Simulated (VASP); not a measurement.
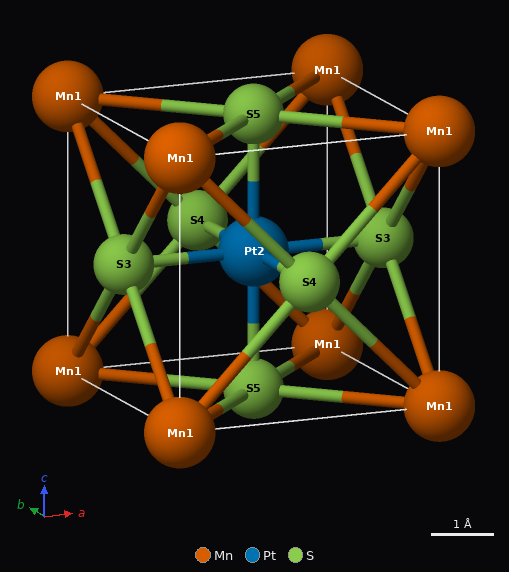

This is the input geometry for a relaxation of solid MnPtS$_{3}$ (a generated structure, set up in Pm-3m). Style: ball-and-stick. Shown: the cell of the calculation, slightly off an axis.

The run lets cell and atoms move.

Theory: VASP 6.6.1, Kohn-Sham DFT of a periodic cell, PBEsol, VASP PAW PBE potentials, recommended.

Input
```
PREC = Accurate ; ENCUT = 600
EDIFF = 1E-7 ; ISMEAR = 0
SIGMA = 0.05 ; LREAL = False
LASPH = True ; NELM = 100
ALGO = Normal ; ISIF = 3
LWAVE = False ; LCHARG = False
ISPIN = 2 ; MAGMOM = 4 0 0 0 0
LORBIT = 11 ; LMAXMIX = 4
GGA = PS ; IBRION = 2
NSW = 40 ; EDIFFG = -0.01
```

Launched with:
```bash
cat potpaw_PBE.64/Mn_pv/POTCAR potpaw_PBE.64/Pt/POTCAR potpaw_PBE.64/S/POTCAR > POTCAR
mpirun -np 1 vasp_std > vasp.out
```

The structure:
```xyz
5
Lattice="4.5907 0.0000 0.0000 0.0000 4.5907 0.0000 0.0000 0.0000 4.5907" Properties=species:S:1:pos:R:3 pbc="T T T"
Mn    0.0000    0.0000    0.0000
Pt    2.2953    2.2953    2.2953
S     0.0000    2.2953    2.2953
S     2.2953    0.0000    2.2953
S     2.2953    2.2953    0.0000
```

Predict the outcome.

Answer. The atoms keep their places relative to the cell (all moves are under 0.005 Å). The volume changes by +3.9 %, with a = b = c 4.591 → 4.649 Å (+1.3 %). Near-neighbour distances that change, for instance: Mn1–S3 3.246 → 3.288 Å, Pt2–S3 2.295 → 2.325 Å. The space group stays Pm-3m (No. 221). After 2 geometry steps the energy has fallen by 9.0 meV per atom. All forces vanish by symmetry, so only the cell relaxes. The pressure goes from 3.99 to 0.00 GPa.

The end point in the same view:

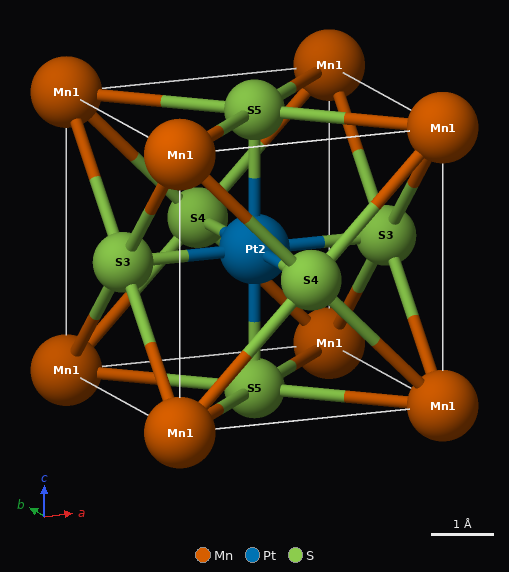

The PBEsol cell relaxation behind this (5 atoms in its input) needed 3.3 min of wall time on one MPI rank of Intel Xeon 6975P-C (Granite Rapids). The host was shared, so the time is rough.

Refining the calculation:

There is a warning in the output of the VASP run above:

```
Your highest band is occupied at some k-points! Unless you are
performing a calculation for an insulator or semiconductor, without
unoccupied bands, you have included TOO FEW BANDS!! Please increase
the parameter NBANDS in file INCAR to ensure that the highest band
is unoccupied at all k-points. It is always recommended to include
a few unoccupied bands to accelerate the convergence of
molecular-dynamics runs (even for insulators or semiconductors),
since the presence of unoccupied bands improves wavefunction
prediction and helps to suppress 'band-crossings'.
```

With 26 bands the highest one wasn't always empty. A run without an empty band can't tell whether further states should be occupied, and if they should, its results are off.

The run was repeated with this line in the INCAR, all else as before:

```
NBANDS = 37
```

The warning no longer appears.

|  | first run | second run |
| --- | --- | --- |
| relaxed length of the first cell vector (Å) | 4.649 | 4.650 |

Here the values hardly move, which could only be known by checking.

Both runs used VASP 6.6.1, the later one in a build with local bug fixes. The second took 8.3 min on one core of an Intel Xeon Platinum 8375C, on a shared host.
